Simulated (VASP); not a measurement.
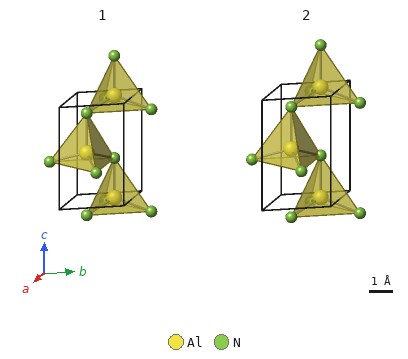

Two geometries of a crystal of AlN (set up in P6_3mc), drawn at one scale. One is the start of a relaxation, the other its converged end. The picture is a polyhedral view of the cell of the calculation, seen slightly off an axis.

All numbers below come from VASP 6.6.1, Kohn-Sham DFT of a periodic cell, PBE, VASP PAW PBE potentials, recommended. Settings: plane-wave cutoff 200 eV; k-point mesh 12 × 12 × 6; occupations gaussian; smearing width 0.02 eV; no spin polarisation.

**Which one is relaxed?**

Structure 1 is the relaxed one. The run lets cell and atoms move. The largest moves relative to the cell, 0.017 Å, are those of Al and N atoms. By element the largest moves are N 0.017 Å, Al 0.017 Å. The drawn cell changes as follows: a = b 3.113 → 2.927 Å (−6.0 %), c 4.981 → 4.613 Å (−7.4 %); the volume changes by −18.1 %. Among the contacts that change: Al–N 1.894 → 1.768 Å, Al–N 1.893 → 1.787 Å. The space group stays P6_3mc (No. 186). Over 20 geometry steps the energy falls by 1.859 eV per cell of the calculation. The largest force component goes from 0.17 to 0.00041 eV/Å. The pressure goes from −68.72 to 0.00 GPa. At step 1 the optimiser overshot: the energy rose above the start, and later steps came back. The volume changes by over a tenth within one run on a fixed set of plane waves, so the end point should be relaxed again from the new cell.

Cost: the PBE cell relaxation behind this (4 atoms in its input) took 64 s (wall time) on one MPI rank of Intel Xeon Platinum 8488C (Sapphire Rapids). Launch command: `mpirun -np 1 vasp_std > vasp.out`. The host was shared with other jobs, which can slow a run.

Follow-up:

There is a fault in the input of the VASP run above. ENCUT = 200 eV lies below the default cutoff (ENMAX) of the N potential. An incomplete basis shows most in the stress, where it acts as a false pressure (Pulay stress), and so also in a relaxed cell. The usual choice for stresses is about 1.3 times the largest ENMAX.

The run was repeated with this line in the INCAR, and nothing else changed:

```
ENCUT = 520
```

|  | first run | second run |
| --- | --- | --- |
| relaxed volume per atom (Å³) | 8.56 | 10.63 |
| relaxed length of the first cell vector (Å) | 2.927 | 3.129 |
| relaxed length of the third cell vector (Å) | 4.613 | 5.016 |
| gap on the k mesh (eV) | 5.11 | 4.06 |

With the change the relaxed volume per atom grows by 2.07 Å³ (24 %) and the gap falls by 1.05 eV. As far as this setting goes, the second run's values are the better ones. The other settings and the input cell are as before, and weren't tested. The table's cell vectors are those of the input file, which needn't be the axes named or drawn above.

Both runs used VASP 6.6.1, the later one in a build with local bug fixes that don't change this comparison. The second took 60 s on one core of an Intel Xeon 6975P-C, on a shared host.
